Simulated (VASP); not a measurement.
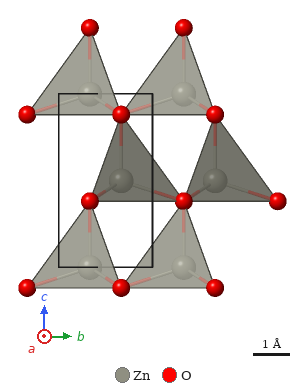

Crystalline ZnO (set up in P6_3mc), before the relaxation. Style: polyhedral. Shown: the cell of the calculation, repeated 1 × 2 × 1 with one cell outlined, along the a axis.

The run lets cell and atoms move.

Computed with Kohn-Sham DFT of a periodic cell, PBE, VASP PAW PBE potentials, recommended (VASP 6.6.1).

Input
```
SYSTEM = ZnO
  ALGO = Normal
  EDIFF = 1E-7
  EDIFFG = -0.002
  ENCUT = 250
  GGA = PE
  IBRION = 2
  ISIF = 3
  ISMEAR = 0
  KPAR = 4
  LASPH = .TRUE.
  LCHARG = .FALSE.
  LREAL = .FALSE.
  LWAVE = .FALSE.
  NELM = 60
  NSW = 80
  PREC = Accurate
  SIGMA = 0.02
```

Command:
```bash
cat potpaw_PBE.64/Zn/POTCAR potpaw_PBE.64/O/POTCAR > POTCAR
mpirun -np 4 vasp_std > vasp.out
```

The structure:
```
CELL_PARAMETERS angstrom
3.05303 0.00000 0.00000
-1.52652 2.64400 0.00000
0.00000 0.00000 4.87895
ATOMIC_POSITIONS crystal
Zn 0.33333 0.66667 0.49841
Zn 0.66667 0.33333 0.99841
O 0.66667 0.33333 0.38060
O 0.33333 0.66667 0.88060
```

Predict the outcome.

Answer. After 16 geometry steps the energy has fallen by 94.0 meV per atom. Largest force component: 0.022 eV/Å at the start, 0.002 eV/Å at the end. Pressure: −40.51 GPa at the start and −0.02 GPa at the end. The largest moves relative to the cell, 0.005 Å, are those of Zn and O atoms. By element the largest moves are O 0.005 Å, Zn 0.005 Å. The drawn cell changes as follows: a = b 3.053 → 2.982 Å (−2.3 %), c 4.879 → 4.743 Å (−2.8 %); the volume changes by −7.3 %. Some distances before and after: O–Zn 1.854 → 1.807 Å, O–Zn 1.865 → 1.823 Å. The space group stays P6_3mc (No. 186). At step 1 the optimiser overshot: the energy rose above the start, and later steps came back.

After the run, drawn alike:

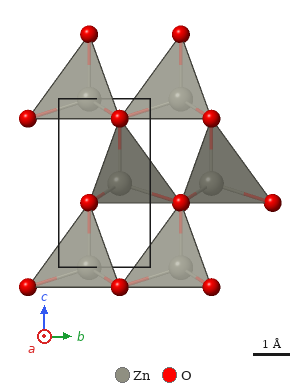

Timing: the PBE cell relaxation behind this (4 atoms in its input) took 50 s (wall time) on 4 MPI ranks of Intel Xeon Platinum 8259CL (Skylake/Cascade Lake). The host was shared with other jobs.

A closer look at the VASP input:

A setting needs another look in the VASP run above. ENCUT = 250 eV lies below the default cutoff (ENMAX) of the O potential. An incomplete basis shows most in the stress, where it acts as a false pressure (Pulay stress), and so also in a relaxed cell. The usual choice for stresses is about 1.3 times the largest ENMAX.

So the calculation was run again with this line in the INCAR, all else as before:

```
ENCUT = 520
```

|  | first run | second run |
| --- | --- | --- |
| relaxed volume per atom (Å³) | 9.13 | 12.31 |
| relaxed length of the first cell vector (Å) | 2.982 | 3.279 |
| relaxed length of the third cell vector (Å) | 4.743 | 5.286 |
| gap on the k mesh (eV) | 0.92 | 0.73 |

With the change the relaxed volume per atom grows by 3.18 Å³ (35 %) and the gap falls by 0.19 eV. As far as this setting goes, the second run's values are the better ones. But the second run ends far from its input cell, whose plane waves it kept, so it should be relaxed again from there. The other settings and the input cell are as before, and weren't tested. The table's cell vectors are those of the input file, which needn't be the axes named or drawn above.

Both runs used VASP 6.6.1, the later one in a build with local bug fixes that don't change this comparison. The second took 169 s on one core of an Intel Xeon 6975P-C, on a shared host.
